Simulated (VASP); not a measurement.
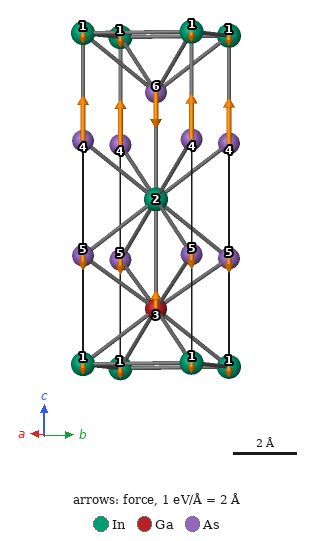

Starting geometry of solid In2GaAs3 (a generated structure, set up in P4mm) with the computed forces as orange arrows. The picture is a ball-and-stick view of the cell of the calculation, seen from a free direction.

The run lets cell and atoms move.

Theory: VASP, Kohn-Sham DFT of a periodic cell, PBE, VASP PAW PBE potentials, recommended.

Input file:
```
PREC     = Normal         # precision mode
ENCUT    = 520            # plane-wave cutoff, eV
EDIFF    = 1E-4           # SCF threshold, eV
ISMEAR   = 0              # smearing method
SIGMA    = 0.15           # smearing width, eV
LREAL    = F              # projectors in reciprocal space
LASPH    = T              # aspherical terms in the spheres
NELM     = 60             # most SCF steps
ALGO     = Fast           # electronic algorithm
ISIF     = 3              # what is computed and relaxed
LWAVE    = F              # write WAVECAR
LCHARG   = F              # write CHGCAR
GGA      = PE             # functional
IBRION   = 2              # ionic algorithm
NSW      = 24             # ionic steps
EDIFFG   = -0.08          # ionic threshold
```

Command:
```bash
cat potpaw_PBE.64/In_d/POTCAR potpaw_PBE.64/Ga_d/POTCAR potpaw_PBE.64/As/POTCAR > POTCAR
mpirun -np 1 vasp_std > vasp.out
```

**What follows when this structure is relaxed?**

It isn't relaxed: the largest force vector, on As4, is 0.75 eV/Å. The atoms end up moving mostly along the starting forces (cosine between the two patterns 1.00). Over 21 geometry steps the energy falls by 146 meV per atom. Largest force component: 0.75 eV/Å at the start, 0.08 eV/Å at the end. Pressure: −4.72 GPa at the start and 0.14 GPa at the end. The atom that moves furthest relative to the cell is As4 (0.37 Å along +c). By element the largest moves are As 0.37 Å, Ga 0.13 Å, In 0.09 Å. The volume changes by −4.6 %, with a = b 3.702 → 3.344 Å (−9.7 %), c 10.685 → 12.491 Å (+16.9 %). Some distances before and after: In2–Ga3 3.529 → 3.946 Å, As4–As6 3.071 → 2.674 Å, In2–As6 3.455 → 3.827 Å, In1–In1 3.702 → 3.344 Å. The space group stays P4mm (No. 99). It ran on 1 thread of Intel(R) Xeon(R) 6975P-C (Granite Rapids), with other jobs on the host.

The PBE cell relaxation behind this (6 atoms in its input) took 3.2 min of wall time on one MPI rank of Intel Xeon 6975P-C (Granite Rapids). The machine was shared with other jobs.

A second look at the settings:

There is a warning in the output of the VASP run above:

```
Your highest band is occupied at some k-points! Unless you are
performing a calculation for an insulator or semiconductor, without
unoccupied bands, you have included TOO FEW BANDS!! Please increase
the parameter NBANDS in file INCAR to ensure that the highest band
is unoccupied at all k-points. It is always recommended to include
a few unoccupied bands to accelerate the convergence of
molecular-dynamics runs (even for insulators or semiconductors),
since the presence of unoccupied bands improves wavefunction
prediction and helps to suppress 'band-crossings'.
```

With 32 bands the highest one wasn't always empty. A run without an empty band can't tell whether further states should be occupied, and if they should, its results are off.

The run was repeated with this line in the INCAR, all else as before:

```
NBANDS = 45
```

The warning no longer appears.

|  | first run | second run |
| --- | --- | --- |
| relaxed length of the first cell vector (Å) | 3.344 | 3.344 |
| relaxed length of the third cell vector (Å) | 12.491 | 12.462 |

Here the values hardly move, which could only be known by checking.

Both runs used VASP 6.6.1, the later one in a build with local bug fixes. The second took 5.8 min on one core of an Intel Xeon 6975P-C, on a shared host.
